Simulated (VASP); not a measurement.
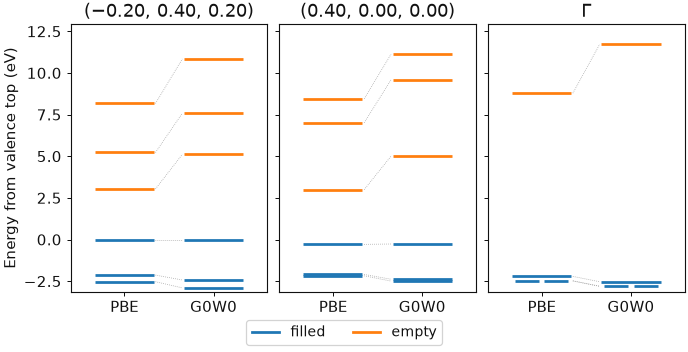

Levels at (−0.20, 0.40, 0.20), (0.40, 0.00, 0.00) and Γ in PBE and in G0W0, each set counted from its own valence top.

System: TlF, space group I4/mmm, 2 atoms in the primitive cell; a = 3.804 Å, c = 6.120 Å (tetragonal axes). Starting point: PBE, VASP PAW PBE potentials, release 64 (Tl_d_GW, F_GW), no spin polarisation, no spin-orbit coupling, 5×5×5 k mesh, 500 eV cutoff, Gaussian smearing of 0.01 eV (VASP 6.6.1). Many-body step: G0W0 with cutoff of the response function 200 eV, frequency points 48, empty bands 284 and GW iterations 1.

> By how much does the gap open?

Over the k points that were corrected, the smallest gap goes from 3.00 eV in PBE ((−0.20, 0.40, 0.20) to (0.40, 0.00, 0.00)) to 5.01 eV in G0W0 ((−0.20, 0.40, 0.20) to (0.40, 0.00, 0.00)), a change of +2.01 eV (+67 %).

> What are the quasiparticle weights at the band edges?

The quasiparticle weight (renormalisation factor) lies between 0.75 and 0.88 for the top filled and first empty levels.

> Is the correction a rigid shift of the empty levels?

Counted from the valence top, the lowest empty level moves by +2.08 eV at (−0.20, 0.40, 0.20), +2.01 eV at (0.40, 0.00, 0.00) and +2.94 eV at Γ; over the 18 points that were corrected the shifts run from +2.01 to +2.94 eV: a spread of 0.93 eV on a mean of 2.28 eV, so one scissor shift doesn't describe this level. The top filled level also moves against the valence top, by −0.38 eV at (−0.40, −0.40, 0.40).

| k point | PBE direct gap (eV) | G0W0 direct gap (eV) |
| --- | --- | --- |
| (−0.20, 0.40, 0.20) | 3.04 | 5.12 |
| (0.40, 0.00, 0.00) | 3.28 | 5.27 |
| Γ | 11.00 | 14.26 |

The k mesh is coarse (spacing up to 0.47 Å⁻¹), so the values aren't converged. Bands, screening cutoff and mesh are small and nothing is extrapolated, so the quasiparticle values aren't converged. An odd mesh through Γ misses points on the zone boundary, where band edges often lie. Spin-orbit coupling is left out, which matters for Tl.

Timing: the VASP run behind this (2 atoms in its input) needed 40 min on one MPI rank of Intel Xeon 6975P-C (Granite Rapids). Launch command: `mpirun -np 1 vasp_std > vasp.out`. The host was shared, so the time is rough.

Refining the calculation:

The output of the VASP run above holds a warning:

```
Automatic setting of frequency mesh for GW failed. Frequency mesh
properly not suitable for determining QP energies. Consider
increasing number of kpoints.
```

The frequency grid, with NOMEGA = 48 and OMEGAMAX left to VASP, is too coarse for a Kohn–Sham gap of 3.00 eV. The warning speaks of k-points, but it appears when OMEGAMAX/NOMEGA is more than about half the Kohn–Sham gap, and a denser frequency grid ends it on the same k mesh.

So the calculation was run again with these lines in the INCAR, and nothing else changed:

```
NOMEGA = 96
OMEGAMAX = 30
```

The warning no longer appears. A third run, with NOMEGA = 192, tests whether that is enough.

|  | first run | second run | third run |
| --- | --- | --- | --- |
| quasiparticle gap (eV) | 5.01 | 4.33 | 4.32 |
| least direct quasiparticle gap (eV) | 5.12 | 4.43 | 4.42 |

The coarse grid made the gap 0.68 eV wider than the second run's. Refining further moves it by only 0.01 eV, so about 4.32 eV is the value to keep from these settings. The k mesh, the bands and the response cutoff are unchanged, so this says nothing about their convergence.

All runs used VASP 6.6.1, the later ones in a build with local bug fixes that don't change this comparison. The second took 35 min on one core of an Intel Xeon 6975P-C, on a shared host.
